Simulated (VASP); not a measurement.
Geometry relaxation of NaTaO₂ (part 4 of 5)

The same run, continued: NaTaO₂ (P1, 8 atoms in the cell); Kohn-Sham DFT of a periodic cell, PBE, VASP PAW PBE potentials, recommended, no spin polarisation (VASP 6.6.1); cutoff 520 eV, 7×7×2 k-mesh, Gaussian smearing of 0.05 eV. The structure was built on a prototype by a generator; it need not be a known phase.

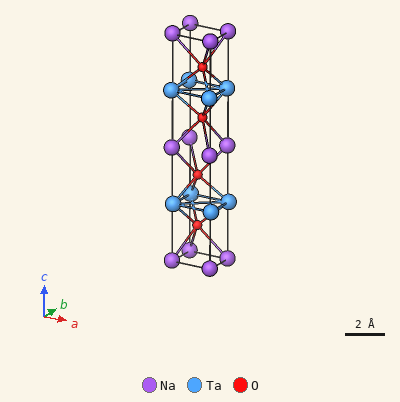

Figure 1. The geometry at step 20, counting from 0 (ball-and-stick view of the cell of the calculation, seen slightly off an axis).

### Parts of OUTCAR, continued
```
--------------------------------------- Ionic step       42  -------------------------------------------

 number of electron      60.0000017 magnetization

 Free energy of the ion-electron system (eV)
  ---------------------------------------------------
  ext. energy  EPLUGINS =         0.00000000
  ---------------------------------------------------
  free energy    TOTEN  =       -63.35936445 eV

  energy without entropy =      -63.35936445  energy(sigma->0) =      -63.35936445

 E-fermi :   6.1331     XC(G=0): -11.3251

 val. band max:        5.9169098544   @ k =   0.0000   0.0000   0.0000
 cond. band min:       7.3507241154   @ k =   0.1429   0.0000   0.0000
 fundamental gap:      1.4338142610
 Fermi energy:         6.1331479789

 k-point     1 :       0.0000    0.0000    0.0000
  band No.  band energies     occupation
      1     -29.6228      2.00000
      2     -29.6155      2.00000
      3     -28.8926      2.00000
      4     -28.8911      2.00000
      5     -28.8857      2.00000
      6     -28.8843      2.00000
      7     -18.9833      2.00000
      8     -18.9559      2.00000
      9     -18.8520      2.00000
     10     -18.8463      2.00000
     11     -18.8412      2.00000
     12     -18.8359      2.00000
     13     -14.7917      2.00000
     14     -14.6143      2.00000
     15     -13.5635      2.00000
     16     -13.3798      2.00000
     17      -2.4635      2.00000
     18      -1.9480      2.00000
     19       0.4672      2.00000
     20       0.8066      2.00000
     21       0.8189      2.00000
     22       0.8324      2.00000
     23       0.8456      2.00000
     24       1.4952      2.00000
     25       1.4977      2.00000
     26       1.5309      2.00000
     27       1.5325      2.00000
     28       1.5640      2.00000
     29       5.0546      2.00000
     30       5.9169      2.00000
     31       7.4174      0.00000
     32       7.9279      0.00000
     33       7.9349      0.00000
     34       7.9576      0.00000
     35       7.9680      0.00000
     36       7.9984      0.00000

 k-point     2 :       0.1429    0.0000    0.0000
  band No.  band energies     occupation
      1     -29.5802      2.00000
      2     -29.5730      2.00000
      3     -29.0909      2.00000
      4     -29.0839      2.00000
      5     -28.9323      2.00000
      6     -28.9255      2.00000
      7     -18.9602      2.00000
      8     -18.9382      2.00000
      9     -18.9017      2.00000
     10     -18.8914      2.00000
     11     -18.8626      2.00000
     12     -18.8518      2.00000
     13     -14.5479      2.00000
     14     -14.4063      2.00000
     15     -13.5735      2.00000
     16     -13.4316      2.00000
     17      -2.0610      2.00000
     18      -1.5756      2.00000
     19       0.0937      2.00000
     20       0.1236      2.00000
     21       0.1486      2.00000
     22       0.7939      2.00000
     23       1.0081      2.00000
     24       1.0335      2.00000
     25       1.2316      2.00000
     26       1.2598      2.00000
     27       1.5259      2.00000
     28       1.7938      2.00000
     29       5.1673      2.00000
     30       5.4116      2.00000
     31       7.3507      0.00000
     32       8.2150      0.00000
     33       8.2558      0.00000
     34       8.2809      0.00000
     35       8.4059      0.00000
     36       8.5161      0.00000

 k-point     3 :       0.2857   -0.0000   -0.0000
  band No.  band energies     occupation
      1     -29.5131      2.00000
      2     -29.5059      2.00000
      3     -29.4831      2.00000
      4     -29.4760      2.00000
      5     -29.0237      2.00000
      6     -29.0169      2.00000
      7     -19.0230      2.00000
      8     -19.0129      2.00000
      9     -18.9105      2.00000
     10     -18.8962      2.00000
     11     -18.8864      2.00000
     12     -18.8756      2.00000
     13     -14.0226      2.00000
     14     -13.9569      2.00000
     15     -13.6067      2.00000
     16     -13.5485      2.00000
     17      -1.6184      2.00000
     18      -1.3411      2.00000
     19      -0.6119      2.00000
     20      -0.4455      2.00000
     21      -0.4098      2.00000
     22      -0.0290      2.00000
     23       0.7099      2.00000
     24       0.7267      2.00000
     25       1.2537      2.00000
     26       1.3600      2.00000
     27       1.3798      2.00000
     28       1.5441      2.00000
     29       4.6737      2.00000
     30       4.7199      2.00000
     31       8.2246      0.00000
     32       8.4970      0.00000
     33       8.8822      0.00000
     34       9.1609      0.00000
     35       9.3264      0.00000
     36       9.3395      0.00000

 k-point     4 :       0.4286   -0.0000   -0.0000
  band No.  band energies     occupation
      1     -29.8313      2.00000
      2     -29.8240      2.00000
      3     -29.4036      2.00000
      4     -29.3966      2.00000
      5     -29.0957      2.00000
      6     -29.0889      2.00000
      7     -19.1161      2.00000
      8     -19.1059      2.00000
      9     -18.9054      2.00000
     10     -18.8947      2.00000
     11     -18.8739      2.00000
     12     -18.8623      2.00000
     13     -13.6651      2.00000
     14     -13.6368      2.00000
     15     -13.6223      2.00000
     16     -13.5931      2.00000
     17      -1.9040      2.00000
     18      -1.8329      2.00000
     19      -0.8491      2.00000
     20      -0.5936      2.00000
     21      -0.5136      2.00000
     22      -0.3475      2.00000
     23       0.3444      2.00000
     24       0.3551      2.00000
     25       1.0393      2.00000
     26       1.3016      2.00000
     27       1.5663      2.00000
     28       1.5777      2.00000
     29       4.6663      2.00000
     30       4.7385      2.00000
     31       9.1059      0.00000
     32       9.4171      0.00000
     33       9.4925      0.00000
     34       9.6656      0.00000
     35      10.7543      0.00000
     36      10.7633      0.00000

 k-point     5 :      -0.0000    0.1429    0.0000
  band No.  band energies     occupation
      1     -29.5801      2.00000
      2     -29.5729      2.00000
      3     -29.0904      2.00000
      4     -29.0834      2.00000
      5     -28.9336      2.00000
      6     -28.9267      2.00000
      7     -18.9606      2.00000
      8     -18.9384      2.00000
      9     -18.9059      2.00000
     10     -18.8947      2.00000
     11     -18.8580      2.00000
     12     -18.8483      2.00000
     13     -14.5479      2.00000
     14     -14.4048      2.00000
     15     -13.5746      2.00000
     16     -13.4311      2.00000
     17      -2.0601      2.00000
     18      -1.5742      2.00000
     19       0.1009      2.00000
     20       0.1297      2.00000
     21       0.1463      2.00000
     22       0.7914      2.00000
     23       0.9997      2.00000
     24       1.0249      2.00000
     25       1.2317      2.00000
     26       1.2597      2.00000
     27       1.5309      2.00000
     28       1.7944      2.00000
     29       5.1667      2.00000
     30       5.4080      2.00000
     31       7.3537      0.00000
     32       8.2174      0.00000
     33       8.2512      0.00000
     34       8.2750      0.00000
     35       8.4129      0.00000
     36       8.5174      0.00000

 [... the levels of 18 k-points are left out ...]

 k-point    24 :      -0.2857    0.4286    0.0000
  band No.  band energies     occupation
      1     -29.6867      2.00000
      2     -29.6800      2.00000
      3     -29.4209      2.00000
      4     -29.4137      2.00000
      5     -29.1665      2.00000
      6     -29.1595      2.00000
      7     -19.0745      2.00000
      8     -19.0644      2.00000
      9     -18.9212      2.00000
     10     -18.9104      2.00000
     11     -18.8839      2.00000
     12     -18.8719      2.00000
     13     -13.7027      2.00000
     14     -13.6682      2.00000
     15     -13.6377      2.00000
     16     -13.6086      2.00000
     17      -1.5116      2.00000
     18      -1.3360      2.00000
     19      -0.7848      2.00000
     20      -0.6706      2.00000
     21      -0.5328      2.00000
     22      -0.4187      2.00000
     23       0.1967      2.00000
     24       0.4410      2.00000
     25       1.1805      2.00000
     26       1.1991      2.00000
     27       1.3809      2.00000
     28       1.4915      2.00000
     29       4.6991      2.00000
     30       4.7306      2.00000
     31       8.4515      0.00000
     32       8.8403      0.00000
     33       9.1343      0.00000
     34       9.6705      0.00000
     35      10.1649      0.00000
     36      10.4728      0.00000

 [... further k-points ...]

------------------------ aborting loop because EDIFF is reached ----------------------------------------

  FORCE on cell =-STRESS in cart. coord.  units (eV):
  Direction    XX          YY          ZZ          XY          YZ          ZX
  --------------------------------------------------------------------------------------
  -------------------------------------------------------------------------------------
  Total       -0.0168762     -0.0356493     -0.0227163     -0.0067091     -0.0270166     -0.0140461
  in kB       -0.2971166     -0.6276302     -0.3999359     -0.1181188     -0.4756452     -0.2472911
  external PRESSURE =      -0.4415609 kB  Pullay stress =       0.0000000 kB

 VOLUME and BASIS-vectors are now :
 -----------------------------------------------------------------------------
  energy-cutoff  :      520.00
  volume of cell :       91.00
      direct lattice vectors                 reciprocal lattice vectors
     2.952479745  0.001019196 -0.000305037     0.338630849  0.195492593 -0.000101137
    -1.475304544  2.555512783  0.001878043    -0.000135086  0.391233143 -0.000314712
    -0.001998047  0.009699606 12.058877350     0.000008587 -0.000055985  0.082926506

 POSITION                                       TOTAL-FORCE (eV/Angst)
 -----------------------------------------------------------------------------------
      1.44444      2.55828      6.05496         0.026439     -0.005518     -0.004690
      1.46872      2.55013      0.02389        -0.007256      0.005070      0.007929
      0.01324      0.00879      3.03824        -0.013503     -0.004667     -0.009950
      1.43806      2.54405      9.06759         0.001391      0.009375     -0.011979
      0.01141      1.71119      4.37703        -0.008077     -0.005830     -0.008360
      0.01306      1.71355      1.70156        -0.017774     -0.007577      0.006523
      1.43635      0.84114      7.72862         0.013325      0.007812      0.013229
      1.43953      0.84130     10.40357         0.005454      0.001334      0.007298
 -----------------------------------------------------------------------------------
    total drift:                               -0.005838     -0.013691      0.014492

  FREE ENERGIE OF THE ION-ELECTRON SYSTEM (eV)
  ---------------------------------------------------
  free  energy   TOTEN  =       -63.3593644468 eV

  energy  without entropy=      -63.3593644468  energy(sigma->0) =      -63.35936445

 reached required accuracy - stopping structural energy minimisation
```

### CONTCAR
```
NaTaO2
   1.00000000000000
     2.9524797450177140    0.0010191960418358   -0.0003050373103721
    -1.4753045435274061    2.5555127825337944    0.0018780429110751
    -0.0019980471704195    0.0096996058071285   12.0588773495678243
  Na              Ta              O
     2     2     4
Direct
     0.9886462431501355    0.9987839920391259    0.5019861946424918
     0.9958812118303990    0.9974885845861483    0.0018508099841955
     0.0058953694095432    0.0024827832389719    0.2519501160521963
     0.9833956256171796    0.9922670762283958    0.7518133066967195
     0.3379456796049339    0.6680949100968189    0.3628762566945014
     0.3392377847530901    0.6698589779123227    0.1410084788648768
     0.6500491631870983    0.3264559982353359    0.6408729564556570
     0.6508830424476241    0.3256751176628683    0.8626970806093543

  0.00000000E+00  0.00000000E+00  0.00000000E+00
  0.00000000E+00  0.00000000E+00  0.00000000E+00
  0.00000000E+00  0.00000000E+00  0.00000000E+00
  0.00000000E+00  0.00000000E+00  0.00000000E+00
  0.00000000E+00  0.00000000E+00  0.00000000E+00
  0.00000000E+00  0.00000000E+00  0.00000000E+00
  0.00000000E+00  0.00000000E+00  0.00000000E+00
  0.00000000E+00  0.00000000E+00  0.00000000E+00
```

### Trajectory as extended XYZ (Å, eV, eV/Å), 11 of the 42 frames kept, from step=0 to step=41
```
8
Lattice="2.9472 -0.0178 -0.0026 -1.4891 2.6005 0.0123 -0.0107 0.0520 12.1851" Properties=species:S:1:pos:R:3:forces:R:3 step=0 energy=-62.35654
Na   -1.2957    2.4799    6.0992   -0.2450   0.1626   0.6298
Na    2.8593    0.0959    0.0755    0.0747  -0.1593  -0.0127
Ta   -0.0561    0.1182    3.1013    1.3655  -0.9606  -2.2532
Ta    1.3100    2.4965    9.2955    0.3983   1.8728  -5.5518
O     0.0298    1.8053    4.3782   -0.6773  -0.0136   0.9193
O     0.0653    1.6946    1.6765   -0.6868   1.0164   1.2057
O     1.4631    0.8589    7.7408   -0.4529  -0.2968   2.6771
O     1.3061    0.9160   10.5029    0.2234  -1.6216   2.3859
8
Lattice="2.9445 0.0025 0.0186 -1.4700 2.5502 -0.0265 0.0758 -0.0803 12.0160" Properties=species:S:1:pos:R:3:forces:R:3 step=4 energy=-63.26215
Na   -1.2518    2.3764    5.9990   -0.3436   0.1417   0.0852
Na    2.8606    0.1014    0.0742    0.0022  -0.1570  -0.3442
Ta    0.0362    0.0272    3.0020    0.1515  -0.1354   0.5331
Ta    1.4277    2.4425    9.0321    0.1906   0.0750   0.2851
O     0.0483    1.7308    4.3182    0.0839  -0.1172   0.0803
O     0.0471    1.7070    1.6801   -0.0906   0.1900  -0.3796
O     1.4827    0.7508    7.7133   -0.2588  -0.1370  -0.1936
O     1.3997    0.7442   10.3857    0.2648   0.1399  -0.0663
8
Lattice="2.9623 0.0028 0.0155 -1.4787 2.5575 -0.0130 0.0630 -0.0229 12.1322" Properties=species:S:1:pos:R:3:forces:R:3 step=8 energy=-63.31191
Na   -1.3070    2.4287    6.0836   -0.2324   0.0915  -0.0594
Na    2.8790    0.0839    0.0401    0.0333  -0.0787  -0.0515
Ta    0.0475    0.0309    3.0416   -0.0487   0.0640   0.2159
Ta    1.4441    2.5006    9.1264   -0.0011  -0.0258   0.3484
O     0.0519    1.7406    4.3821    0.0540  -0.1146  -0.1279
O     0.0390    1.7396    1.7016    0.0496  -0.0262   0.0335
O     1.4596    0.7794    7.7997    0.0298   0.1125  -0.1119
O     1.4271    0.8082   10.4797    0.1155  -0.0226  -0.2471
8
Lattice="2.9551 0.0012 -0.0011 -1.4766 2.5571 -0.0024 -0.0053 -0.0120 12.0989" Properties=species:S:1:pos:R:3:forces:R:3 step=12 energy=-63.33434
Na   -1.3901    2.4539    6.0769   -0.1360   0.0688  -0.0449
Na    2.8781    0.0631    0.0090    0.0673  -0.0544   0.1217
Ta    0.0312    0.0341    3.0474    0.0263  -0.0609  -0.2511
Ta    1.3960    2.5087    9.1017    0.0469   0.0314  -0.1440
O     0.0372    1.7246    4.3775    0.0094   0.0580   0.1239
O     0.0297    1.7448    1.6998   -0.0619  -0.0621   0.1302
O     1.4059    0.7965    7.7665    0.0197   0.0521   0.0063
O     1.3936    0.8165   10.4357    0.0284  -0.0330   0.0581
8
Lattice="2.9523 0.0024 -0.0128 -1.4741 2.5583 0.0022 -0.0529 -0.0180 12.0464" Properties=species:S:1:pos:R:3:forces:R:3 step=16 energy=-63.34168
Na    1.4876    2.4769    6.0318   -0.0429   0.0767  -0.0081
Na    2.8885    0.0447    0.0056    0.0695  -0.0524   0.0177
Ta    0.0226    0.0249    3.0283   -0.0112  -0.0182   0.3448
Ta    1.3704    2.5139    9.0451    0.0816  -0.0035   0.1597
O     0.0295    1.7170    4.3745   -0.0359   0.0586  -0.2337
O     0.0167    1.7407    1.6969   -0.0424  -0.1048  -0.1196
O     1.3754    0.8150    7.7130   -0.0058  -0.0983   0.0219
O     1.3743    0.8001   10.3941   -0.0128   0.1419  -0.1827
8
Lattice="2.9499 0.0022 -0.0097 -1.4730 2.5505 0.0108 -0.0407 0.0297 12.0200" Properties=species:S:1:pos:R:3:forces:R:3 step=20 energy=-63.34774
Na    1.4738    2.5042    6.0259   -0.0138   0.0754   0.0676
Na    2.8948    0.0354    0.0147    0.0595  -0.0420  -0.0126
Ta    0.0268    0.0322    3.0298   -0.0598   0.0097  -0.0334
Ta    1.3861    2.5440    9.0386    0.0046   0.0055  -0.0263
O     0.0345    1.7321    4.3679   -0.0737  -0.0813   0.0334
O     0.0127    1.7337    1.6995    0.0368   0.0118  -0.0452
O     1.3824    0.8441    7.6993    0.0586  -0.0102  -0.0275
O     1.3893    0.8433   10.3700   -0.0121   0.0311   0.0440
8
Lattice="2.9555 0.0018 -0.0087 -1.4762 2.5547 0.0105 -0.0364 0.0307 12.0578" Properties=species:S:1:pos:R:3:forces:R:3 step=25 energy=-63.35067
Na    1.4757    2.5128    6.0475   -0.0234   0.0739   0.0537
Na    2.9039    0.0322    0.0164    0.0569  -0.0400  -0.0141
Ta    0.0258    0.0321    3.0401   -0.0462  -0.0131  -0.1041
Ta    1.3934    2.5487    9.0676    0.0002   0.0143  -0.0180
O     0.0331    1.7331    4.3813   -0.0704  -0.0650  -0.0308
O     0.0133    1.7354    1.7030    0.0206   0.0165   0.0919
O     1.3898    0.8450    7.7232    0.0637   0.0050   0.0665
O     1.3955    0.8477   10.4032   -0.0014   0.0084  -0.0452
8
Lattice="2.9541 0.0010 -0.0055 -1.4761 2.5542 0.0071 -0.0233 0.0218 12.0830" Properties=species:S:1:pos:R:3:forces:R:3 step=29 energy=-63.35663
Na    1.4489    2.5401    6.0666    0.0165   0.0228  -0.0117
Na    2.9278    0.0092    0.0237    0.0183  -0.0088  -0.0585
Ta    0.0189    0.0217    3.0435   -0.0228  -0.0364   0.0447
Ta    1.4134    2.5466    9.0837   -0.0082   0.0182   0.0314
O     0.0222    1.7169    4.3830   -0.0496   0.0156   0.0204
O     0.0130    1.7263    1.7110   -0.0010  -0.0114  -0.0450
O     1.4119    0.8424    7.7433    0.0271   0.0209  -0.0182
O     1.4140    0.8472   10.4181    0.0197  -0.0210   0.0369
8
Lattice="2.9531 0.0010 -0.0049 -1.4756 2.5543 0.0057 -0.0207 0.0170 12.0814" Properties=species:S:1:pos:R:3:forces:R:3 step=33 energy=-63.35696
Na    1.4446    2.5435    6.0660    0.0237   0.0116  -0.0126
Na    2.9312    0.0054    0.0240    0.0107  -0.0026  -0.0462
Ta    0.0175    0.0186    3.0455   -0.0147  -0.0354  -0.0941
Ta    1.4165    2.5442    9.0819    0.0050   0.0155   0.0251
O     0.0199    1.7131    4.3795   -0.0463   0.0346   0.1152
O     0.0132    1.7245    1.7098   -0.0072  -0.0303  -0.0084
O     1.4161    0.8403    7.7428    0.0090   0.0186  -0.0378
O     1.4174    0.8438   10.4157    0.0198  -0.0119   0.0588
8
Lattice="2.9525 0.0013 -0.0034 -1.4751 2.5558 0.0034 -0.0147 0.0097 12.0733" Properties=species:S:1:pos:R:3:forces:R:3 step=37 energy=-63.35807
Na    1.4431    2.5483    6.0617    0.0250   0.0060  -0.0160
Na    2.9358    0.0014    0.0232    0.0061  -0.0015  -0.0267
Ta    0.0163    0.0133    3.0426   -0.0198  -0.0066  -0.0363
Ta    1.4228    2.5426    9.0762    0.0245  -0.0039  -0.0274
O     0.0169    1.7107    4.3776   -0.0290   0.0294   0.0678
O     0.0137    1.7223    1.7068   -0.0114  -0.0486  -0.0201
O     1.4231    0.8380    7.7369   -0.0013   0.0116  -0.0018
O     1.4249    0.8386   10.4101    0.0058   0.0135   0.0605
8
Lattice="2.9525 0.0010 -0.0003 -1.4753 2.5555 0.0019 -0.0020 0.0097 12.0589" Properties=species:S:1:pos:R:3:forces:R:3 step=41 energy=-63.35936
Na    1.4444    2.5583    6.0550    0.0264  -0.0055  -0.0047
Na    1.4687    2.5501    0.0239   -0.0073   0.0051   0.0079
Ta    0.0132    0.0088    3.0382   -0.0135  -0.0047  -0.0100
Ta    1.4381    2.5440    9.0676    0.0014   0.0094  -0.0120
O     0.0114    1.7112    4.3770   -0.0081  -0.0058  -0.0084
O     0.0131    1.7135    1.7016   -0.0178  -0.0076   0.0065
O     1.4364    0.8411    7.7286    0.0133   0.0078   0.0132
O     1.4395    0.8413   10.4036    0.0055   0.0013   0.0073
```

The run was set up as follows.

### INCAR
```
PREC = Normal
ENCUT = 520
EDIFF = 1E-5
ISMEAR = 0
SIGMA = 0.05
LREAL = Auto
LASPH = True
NELM = 80
ALGO = Fast
ISIF = 3
LWAVE = False
LCHARG = False
GGA = PE
IBRION = 2
NSW = 110
EDIFFG = -0.03
ISYM = 0
KPAR = 2
```

### KPOINTS
```
Automatic mesh
0
Gamma
  7 7 2
```

### POSCAR
```
NaTaO2
1.0
    2.9472486200     -0.0178189500     -0.0026182200
   -1.4890554700      2.6005106300      0.0123225500
   -0.0106973000      0.0519589900     12.1851032700
Na Ta O
2 2 4
Direct
    0.0390644900      0.9438992100      0.4995990300
    0.9921675700      0.0435406500      0.0063691500
    0.0022721800      0.0403716000      0.2544780400
    0.9277747100      0.9511220100      0.7620992400
    0.3597581800      0.6894951400      0.3586909100
    0.3517263000      0.6512959600      0.1370000600
    0.6614872800      0.3221258200      0.6350837200
    0.6176834100      0.3392570500      0.8617350500
```

Launch command:
```bash
cat potpaw_PBE.64/Na_pv/POTCAR potpaw_PBE.64/Ta_pv/POTCAR potpaw_PBE.64/O/POTCAR > POTCAR
mpirun -np 2 vasp_std > vasp.out
```

(Continued in part 5 of 5.)

The PBE cell relaxation behind this (8 atoms in its input) needed 15 min of wall time on 2 MPI ranks of Intel Xeon Platinum 8488C (Sapphire Rapids). The host was shared with other jobs, which can slow a run.

Refining the calculation:

There is a warning in the output of the VASP run above:

```
You have a (more or less) 'small supercell' and for smaller cells
it is recommended to use the reciprocal-space projection scheme!
The real-space optimization is not efficient for small cells and it
is also less accurate ...
Therefore, set LREAL=.FALSE. in the INCAR file.
```

LREAL = Auto evaluates the projectors on a real-space grid. That approximation is meant to save time in large cells, and LREAL = .FALSE. avoids its error.

So the calculation was run again with this line in the INCAR, all else as before:

```
LREAL = .FALSE.
```

The warning no longer appears.

|  | first run | second run |
| --- | --- | --- |
| energy per atom, σ → 0 (eV) | -7.9199 | -7.9198 |
| relaxed volume per atom (Å³) | 11.38 | 11.36 |
| relaxed length of the first cell vector (Å) | 2.952 | 2.952 |
| relaxed length of the third cell vector (Å) | 12.059 | 12.048 |

Here the values hardly move, which could only be known by checking.

Both runs used VASP 6.6.1, the later one in a build with local bug fixes. The second took 24 min on one core of an Intel Xeon Platinum 8375C, on a shared host.
